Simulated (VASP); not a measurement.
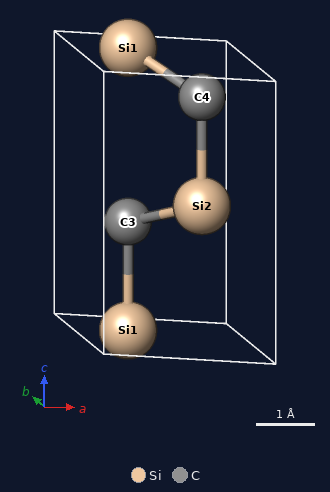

**Figure 1.** The input geometry (ball-and-stick view of the cell of the calculation, seen slightly off an axis; atoms are numbered from 1 in the order of the input). An atom can appear more than once, as a periodic image. Near neighbours in the periodic cell (some may lie outside the picture): Si has 4 C at 1.87 to 1.94 Å; C has 4 Si at 1.87 to 1.94 Å.

**Single-point calculation of SiC**

SiC (4 atoms in the cell), computed with Kohn-Sham DFT of a periodic cell, PBE, VASP PAW PBE potentials, recommended, no spin polarisation (VASP 6.6.1).

The structure derives from an entry of the Crystallography Open Database.

### INCAR
```
SYSTEM = SiC
ALGO = Normal
EDIFF = 1E-7
ENCUT = 300
GGA = PE
ISIF = 2
ISMEAR = 0
LASPH = .TRUE.
LCHARG = .FALSE.
LREAL = .FALSE.
LWAVE = .FALSE.
NBANDS = 16
NELM = 100
PREC = Accurate
SIGMA = 0.02
```

### KPOINTS
```
k-points
0
G
  9 9 6
  0 0 0
```

### POSCAR
```
SiC
1.0
    3.0760000000      0.0000000000      0.0000000000
   -1.5380000000      2.6638941400      0.0000000000
    0.0000000000      0.0000000000      5.0480000000
Si C
2 2
Direct
    0.3333333300      0.6666666700      0.0000000000
    0.6666666700      0.3333333300      0.5000000000
    0.3333333300      0.6666666700      0.3850000000
    0.6666666700      0.3333333300      0.8850000000
```

Run on 1 thread of Intel Xeon (Sapphire Rapids), 360 GiB of memory available, shared host.

Launched with:
```bash
cat potpaw_PBE.64/Si/POTCAR potpaw_PBE.64/C/POTCAR > POTCAR
mpirun -np 1 vasp_std > vasp.out
```

### OSZICAR
```
N       E                     dE             d eps       ncg     rms          rms(c)
DAV:   1     0.897297663018E+01    0.89730E+01   -0.50829E+03  1544   0.576E+02
DAV:   2    -0.320113378616E+02   -0.40984E+02   -0.37944E+02  2208   0.126E+02
DAV:   3    -0.335245948189E+02   -0.15133E+01   -0.15103E+01  1992   0.223E+01
DAV:   4    -0.335333848084E+02   -0.87900E-02   -0.87888E-02  1936   0.204E+00
DAV:   5    -0.335334635264E+02   -0.78718E-04   -0.78716E-04  2024   0.178E-01    0.125E+01
DAV:   6    -0.301906345996E+02    0.33428E+01   -0.56120E+00  1944   0.143E+01    0.576E+00
DAV:   7    -0.300900573088E+02    0.10058E+00   -0.10376E+00  2176   0.579E+00    0.238E+00
DAV:   8    -0.300735224592E+02    0.16535E-01   -0.44753E-02  1760   0.130E+00    0.594E-01
DAV:   9    -0.300721772800E+02    0.13452E-02   -0.69038E-03  2008   0.562E-01    0.119E-01
DAV:  10    -0.300724832600E+02   -0.30598E-03   -0.86699E-04  1768   0.169E-01    0.547E-02
DAV:  11    -0.300725091403E+02   -0.25880E-04   -0.71919E-05  1832   0.602E-02    0.118E-02
DAV:  12    -0.300725100367E+02   -0.89645E-06   -0.53453E-06  2032   0.143E-02    0.280E-03
DAV:  13    -0.300725105364E+02   -0.49962E-06   -0.49677E-07  1888   0.441E-03    0.286E-03
DAV:  14    -0.300725105347E+02    0.16846E-08   -0.16374E-08  1072   0.896E-04
   1 F= -.30072511E+02 E0= -.30072511E+02  d E =-.129700E-23
```

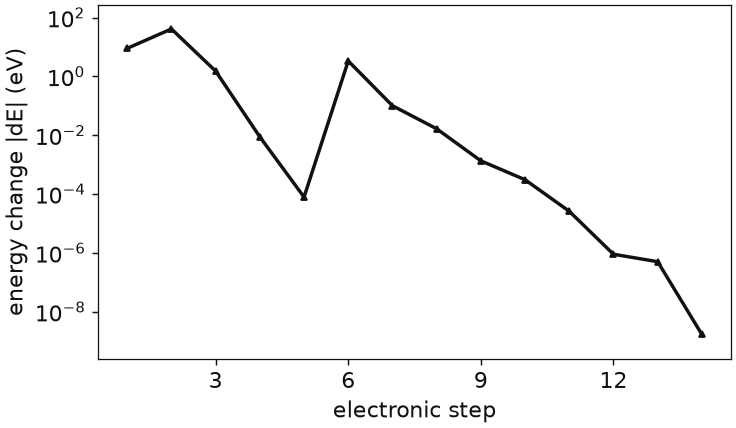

**Figure 2.** Convergence of the self-consistent field: energy change |dE| against the electronic step. It takes 14 electronic steps. The density is held fixed in the first few steps, and dE rises again when its update begins.

### Parts of OUTCAR
```
SYSTEM = SiC
   EDIFF = 1E-7
   ENCUT = 300
   GGA = PE
   ISIF = 2
   ISMEAR = 0
   LASPH = .TRUE.
   LREAL = .FALSE.
   NELM = 100
   PREC = Accurate

 ion  position               nearest neighbor table
   1  0.333  0.667  0.000-   4 1.87   4 1.87   4 1.87   3 1.94   2 3.09   2 3.09   2 3.09   2 3.09
                             2 3.09   2 3.09
   2  0.667  0.333  0.500-   3 1.87   3 1.87   3 1.87   4 1.94   1 3.09   1 3.09   1 3.09   1 3.09
                             1 3.09   1 3.09
   3  0.333  0.667  0.385-   2 1.87   2 1.87   2 1.87   1 1.94
   4  0.667  0.333  0.885-   1 1.87   1 1.87   1 1.87   2 1.94

  LATTYP: Found a hexagonal cell.
 ALAT       =     3.0760000000
 C/A-ratio  =     1.6410923277

  Lattice vectors:

 A1 = (   3.0760000000,   0.0000000000,   0.0000000000)
 A2 = (  -1.5380000000,   2.6638941400,   0.0000000000)
 A3 = (   0.0000000000,   0.0000000000,   5.0480000000)

Analysis of symmetry for initial positions (statically):
=====================================================================
 Subroutine PRICEL returns:
 Original cell was already a primitive cell.

 Routine SETGRP: Setting up the symmetry group for a
 hexagonal supercell.

 Subroutine GETGRP returns: Found 12 space group operations
 (whereof  6 operations were pure point group operations)
 out of a pool of 24 trial point group operations.

The static configuration has the point symmetry C_3v.
 The point group associated with its full space group is C_6v.

Analysis of symmetry for dynamics (positions and initial velocities):
=====================================================================
 Subroutine PRICEL returns:
 Original cell was already a primitive cell.

 Routine SETGRP: Setting up the symmetry group for a
 hexagonal supercell.

 Subroutine GETGRP returns: Found 12 space group operations
 (whereof  6 operations were pure point group operations)
 out of a pool of 24 trial point group operations.

The dynamic configuration has the point symmetry C_3v.
 The point group associated with its full space group is C_6v.

 Subroutine INISYM returns: Found 12 space group operations
 (whereof  6 operations are pure point group operations),
 and found     1 'primitive' translations

----------------------------------------------------------------------------------------

                                     Primitive cell

  volume of cell :      41.3640

  direct lattice vectors                    reciprocal lattice vectors
     3.076000000  0.000000000  0.000000000     0.325097529  0.187695146  0.000000000
    -1.538000000  2.663894140  0.000000000     0.000000000  0.375390292  0.000000000
     0.000000000  0.000000000  5.048000000     0.000000000  0.000000000  0.198098257

  length of vectors
     3.076000000  3.075999998  5.048000000     0.375390292  0.375390292  0.198098257

  position of ions in fractional coordinates (direct lattice)
     0.333333330  0.666666670  0.000000000
     0.666666670  0.333333330  0.500000000
     0.333333330  0.666666670  0.385000000
     0.666666670  0.333333330  0.885000000

  ion indices of the primitive-cell ions
   primitive index   ion index
                 1           1
                 2           2
                 3           3
                 4           4

----------------------------------------------------------------------------------------

 KPOINTS: k-points

Automatic generation of k-mesh.
 Grid dimensions read from file:
 generate k-points for:    9    9    6

 Generating k-lattice:

  Cartesian coordinates                     Fractional coordinates (reciprocal lattice)
     0.036121948  0.020855016  0.000000000     0.111111111  0.000000000  0.000000000
     0.000000000  0.041710032  0.000000000     0.000000000  0.111111111  0.000000000
     0.000000000  0.000000000  0.033016376     0.000000000  0.000000000  0.166666667

  Length of vectors
     0.041710032  0.041710032  0.033016376

  Shift w.r.t. Gamma in fractional coordinates (k-lattice)
     0.000000000  0.000000000  0.000000000

 Subroutine IBZKPT returns following result:
 ===========================================

 Found     48 irreducible k-points:

 Following reciprocal coordinates:
            Coordinates               Weight
  0.000000  0.000000  0.000000      1.000000
  0.111111  0.000000  0.000000      6.000000
  0.222222 -0.000000  0.000000      6.000000
  0.333333 -0.000000  0.000000      6.000000
  0.444444 -0.000000  0.000000      6.000000
  0.111111  0.111111  0.000000      6.000000
  0.222222  0.111111  0.000000     12.000000
  0.333333  0.111111  0.000000     12.000000
  0.444444  0.111111  0.000000      6.000000
  0.222222  0.222222  0.000000      6.000000
  0.333333  0.222222  0.000000     12.000000
  0.333333  0.333333  0.000000      2.000000
  0.000000  0.000000  0.166667      2.000000
  0.111111  0.000000  0.166667     12.000000
  0.222222 -0.000000  0.166667     12.000000
  0.333333 -0.000000  0.166667     12.000000
  0.444444 -0.000000  0.166667     12.000000
  0.111111  0.111111  0.166667     12.000000
  0.222222  0.111111  0.166667     24.000000
  0.333333  0.111111  0.166667     24.000000
  0.444444  0.111111  0.166667     12.000000
  0.222222  0.222222  0.166667     12.000000
  0.333333  0.222222  0.166667     24.000000
  0.333333  0.333333  0.166667      4.000000
 [... further k-points ...]
   k-points           NKPTS =     48   k-points in BZ     NKDIM =     48   number of bands    NBANDS=     16
   number of dos      NEDOS =    301   number of ions     NIONS =      4
   total plane-waves  NPLWV =   9720
   dimension x,y,z NGX =    18 NGY =   18 NGZ =   30
   dimension x,y,z NGXF=    36 NGYF=   36 NGZF=   60
   ions per type =               2   2
   NGX,Y,Z   is equivalent  to a cutoff of   9.73,  9.73,  9.88 a.u.
   NGXF,Y,Z  is equivalent  to a cutoff of  19.46, 19.46, 19.76 a.u.
 SYSTEM =  SiC
   PREC   = accura    normal or accurate (medium, high low for compatibility)
   ISTART =      0    job   : 0-new  1-cont  2-samecut
   ICHARG =      2    charge: 1-file 2-atom 10-const
   ISPIN  =      1    spin polarized calculation?
   LNONCOLLINEAR =      F non collinear calculations
   LSORBIT =      F    spin-orbit coupling
   LASPH  =      T    aspherical Exc in radial PAW
   ENCUT  =  300.0 eV  22.05 Ry    4.70 a.u.   4.34  4.34  7.13*2*pi/ulx,y,z
   NELM   =    100;   NELMIN=  2; NELMDL= -5     # of ELM steps
   EDIFF  = 0.1E-06   stopping-criterion for ELM
   LREAL  =      F    real-space projection
   EDIFFG = 0.1E-05   stopping-criterion for IOM
   NSW    =      0    number of steps for IOM
   IBRION =     -1    ionic relax: 0-MD 1-quasi-New 2-CG
   NFREE  =      0    steps in history (QN), initial steepest desc. (CG)
   ISIF   =      2    stress and relaxation
   ISYM   =      2    0-nonsym 1-usesym 2-fastsym
   POTIM  = 0.5000    time-step for ionic-motion
   TEBEG  =    0.0;   TEEND  =   0.0 temperature during run
   PSTRESS=    0.0 pullay stress
   NELECT =      16.0000    total number of electrons
   NUPDOWN=      -1.0000    fix difference up-down
   EMIN   =  10.00;   EMAX   =-10.00  energy-range for DOS
   EFERMI =   0.00;   METHOD = LEGACY
   ISMEAR =     0;   SIGMA  =   0.02  broadening in eV -4-tet -1-fermi 0-gaus
   EFERMI_NEDOS =   21; number of points for ismear=-14 and -15
   IALGO  =     38    algorithm
   IMIX   =      4    mixing-type and parameters
     AMIX     =   0.40;   BMIX     =  1.00
     AMIX_MAG =   1.60;   BMIX_MAG =  1.00
  volume/ion in A,a.u.               =      10.34        69.78
  Fermi-wavevector in a.u.,A,eV,Ry     =   1.192817  2.254098 19.358549  1.422813
  Thomas-Fermi vector in A             =   2.328847
   LORBIT       =      0    0 simple, 1 ext, 2 COOP (PROOUT), +10 PAW based schemes
   GGA     = PE    functional components
   LHFCALC =     F    Hartree Fock is set to
   AEXX    =    0.0000 exact exchange contribution
   IVDW    =     0    specifies the selected vdW correction
   LEPSILON=     F    determine dielectric tensor
   LRPA    =     F    only Hartree local field effects (RPA)
 non-spin polarized calculation
 Gauss-broadening in eV      SIGMA  =   0.02
  energy-cutoff  :      300.00
  volume of cell :       41.36
 maximum number of plane-waves:       525
 NGX is ok and might be reduce to    18
   NGX =  9   NGY =  9   NGZ = 15

 number of electron      16.0000004 magnetization

 Free energy of the ion-electron system (eV)
  ---------------------------------------------------
  ext. energy  EPLUGINS =         0.00000000
  ---------------------------------------------------
  free energy    TOTEN  =       -30.07251053 eV

  energy without entropy =      -30.07251053  energy(sigma->0) =      -30.07251053

 E-fermi :   8.5683     XC(G=0): -11.3487

 val. band max:        8.4351173595   @ k =   0.0000   0.0000   0.0000
 cond. band min:      10.7566005926   @ k =   0.3333   0.3333   0.0000
 fundamental gap:      2.3214832331
 Fermi energy:         8.5682810109

 k-point     1 :       0.0000    0.0000    0.0000
  band No.  band energies     occupation
      1      -7.3397      2.00000
      2      -3.8527      2.00000
      3      -0.2877      2.00000
      4       6.8578      2.00000
      5       6.8578      2.00000
      6       8.1337      2.00000
      7       8.1337      2.00000
      8       8.4351      2.00000
      9      13.0173      0.00000
     10      14.3914      0.00000
     11      14.9286      0.00000
     12      14.9286      0.00000
     13      15.9596      0.00000
     14      17.1367      0.00000
     15      17.1367      0.00000
     16      19.8617      0.00000

 k-point     2 :       0.1111    0.0000    0.0000
  band No.  band energies     occupation
      1      -7.1258      2.00000
      2      -3.6693      2.00000
      3      -0.0854      2.00000
      4       5.7379      2.00000
      5       6.5217      2.00000
      6       7.3687      2.00000
      7       8.0078      2.00000
      8       8.2938      2.00000
      9      13.4951      0.00000
     10      14.5242      0.00000
     11      14.9882      0.00000
     12      15.3977      0.00000
     13      16.0370      0.00000
     14      16.9675      0.00000
     15      17.6819      0.00000
     16      18.3482      0.00000

 k-point     3 :       0.2222   -0.0000    0.0000
  band No.  band energies     occupation
      1      -6.4947      2.00000
      2      -3.1522      2.00000
      3       0.4740      2.00000
      4       3.6052      2.00000
      5       5.6733      2.00000
      6       5.8465      2.00000
      7       7.6408      2.00000
      8       7.7430      2.00000
      9      12.5830      0.00000
     10      14.5416      0.00000
     11      15.2842      0.00000
     12      16.1092      0.00000
     13      16.2310      0.00000
     14      17.4198      0.00000
     15      18.0501      0.00000
     16      18.6985      0.00000

 k-point     4 :       0.3333   -0.0000    0.0000
  band No.  band energies     occupation
      1      -5.4924      2.00000
      2      -2.4758      2.00000
      3       0.8999      2.00000
      4       2.0520      2.00000
      5       3.7742      2.00000
      6       5.2493      2.00000
      7       6.6614      2.00000
      8       7.2172      2.00000
      9      11.6182      0.00000
     10      13.2779      0.00000
     11      15.4189      0.00000
     12      15.9548      0.00000
     13      16.7516      0.00000
     14      18.1456      0.00000
     15      19.1446      0.00000
     16      20.2906      0.00000

 k-point     5 :       0.4444   -0.0000    0.0000
  band No.  band energies     occupation
      1      -4.3183      2.00000
      2      -2.3951      2.00000
      3       0.3600      2.00000
      4       2.1557      2.00000
      5       2.7745      2.00000
      6       4.9215      2.00000
      7       5.4272      2.00000
      8       6.9749      2.00000
      9      11.0813      0.00000
     10      12.7119      0.00000
     11      15.2009      0.00000
     12      15.6790      0.00000
     13      17.6784      0.00000
     14      18.5509      0.00000
     15      18.9507      0.00000
     16      20.5846      0.00000

 [... the levels of 18 k-points are left out ...]

 k-point    24 :       0.3333    0.3333    0.1667
  band No.  band energies     occupation
      1      -2.7829      2.00000
      2      -2.7829      2.00000
      3       1.4361      2.00000
      4       1.4361      2.00000
      5       1.6035      2.00000
      6       3.9897      2.00000
      7       5.0199      2.00000
      8       5.0199      2.00000
      9      11.3239      0.00000
     10      15.6838      0.00000
     11      15.6838      0.00000
     12      16.3516      0.00000
     13      18.4141      0.00000
     14      18.4141      0.00000
     15      20.3679      0.00000
     16      20.5310      0.00000

 [... further k-points ...]

------------------------ aborting loop because EDIFF is reached ----------------------------------------

  FORCE on cell =-STRESS in cart. coord.  units (eV):
  Direction    XX          YY          ZZ          XY          YZ          ZX
  --------------------------------------------------------------------------------------
  -------------------------------------------------------------------------------------
  Total       -0.7723277     -0.7723277     -2.0080236      0.0000000      0.0000000      0.0000000
  in kB      -29.9150368    -29.9150367    -77.7779978      0.0000000      0.0000000      0.0000000
  external PRESSURE =     -45.8693571 kB  Pullay stress =       0.0000000 kB

 VOLUME and BASIS-vectors are now :
 -----------------------------------------------------------------------------
  energy-cutoff  :      300.00
  volume of cell :       41.36
      direct lattice vectors                 reciprocal lattice vectors
     3.076000000  0.000000000  0.000000000     0.325097529  0.187695146  0.000000000
    -1.538000000  2.663894140  0.000000000     0.000000000  0.375390292  0.000000000
     0.000000000  0.000000000  5.048000000     0.000000000  0.000000000  0.198098257

 POSITION                                       TOTAL-FORCE (eV/Angst)
 -----------------------------------------------------------------------------------
     -0.00000      1.77593      0.00000        -0.000000     -0.000000      0.737817
      1.53800      0.88796      2.52400         0.000000      0.000000      0.737817
     -0.00000      1.77593      1.94348         0.000000     -0.000000     -0.737817
      1.53800      0.88796      4.46748         0.000000      0.000000     -0.737817
 -----------------------------------------------------------------------------------
    total drift:                               -0.000004      0.000002     -0.000450

  FREE ENERGIE OF THE ION-ELECTRON SYSTEM (eV)
  ---------------------------------------------------
  free  energy   TOTEN  =       -30.0725105347 eV

  energy  without entropy=      -30.0725105347  energy(sigma->0) =      -30.07251053
```

### CONTCAR
```
SiC
   1.00000000000000
     3.0760000000000001    0.0000000000000000    0.0000000000000000
    -1.5380000000000000    2.6638941400000000    0.0000000000000000
     0.0000000000000000    0.0000000000000000    5.0480000000000000
  Si              C
     2     2
Direct
     0.3333333300000021    0.6666666699999979    0.0000000000000000
     0.6666666699999979    0.3333333300000021    0.5000000000000000
     0.3333333300000021    0.6666666699999979    0.3849999999999980
     0.6666666699999979    0.3333333300000021    0.8849999999999980

  0.00000000E+00  0.00000000E+00  0.00000000E+00
  0.00000000E+00  0.00000000E+00  0.00000000E+00
  0.00000000E+00  0.00000000E+00  0.00000000E+00
  0.00000000E+00  0.00000000E+00  0.00000000E+00
```

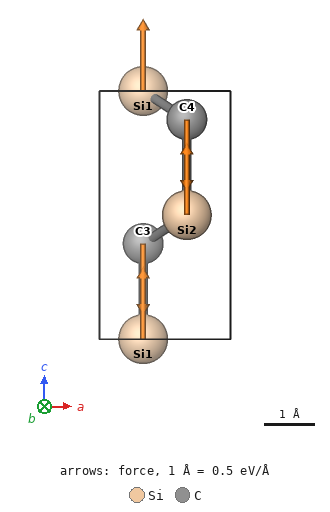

**Figure 3.** Forces on the atoms as orange arrows (ball-and-stick view of the cell of the calculation, along the b axis; atoms are numbered from 1 in the order of the input). The largest act on Si1, Si2 (0.74 eV/Å); C3, C4 (0.74 eV/Å). The geometry is not a stationary point of this energy.

### Results in brief

| quantity | value |
| --- | --- |
| outcome | converged |
| space group (tolerance 0.01 Å) | P6₃mc (186) |
| electrons treated | 16 |
| free energy | −30.0725 eV |
| gap on the k-point mesh | 2.32 eV |
| pressure | −4.59 GPa |
| largest force (length of the vector) | 0.738 eV/Å |
| wall time | 10 s |
| peak memory | 0.13 GiB |

Checking the settings:

There is a fault in the input of the VASP run above. ENCUT = 300 eV lies below the default cutoff (ENMAX) of the C potential. An incomplete basis shows most in the stress, where it acts as a false pressure (Pulay stress), and so also in a relaxed cell. The usual choice for stresses is about 1.3 times the largest ENMAX.

The run was repeated with this line in the INCAR, and nothing else changed:

```
ENCUT = 520
```

|  | first run | second run |
| --- | --- | --- |
| pressure (GPa) | -4.59 | 3.64 |
| gap on the k mesh (eV) | 2.32 | 2.32 |
| largest force on an atom (eV/Å) | 0.738 | 0.752 |

With the change the pressure rises by 8.23 GPa. As far as this setting goes, the second run's values are the better ones. The other settings and the input cell are as before, and weren't tested.

Both runs used VASP 6.6.1, the later one in a build with local bug fixes that don't change this comparison. The second took 15 s on one core of an Intel Xeon 6975P-C, on a shared host.
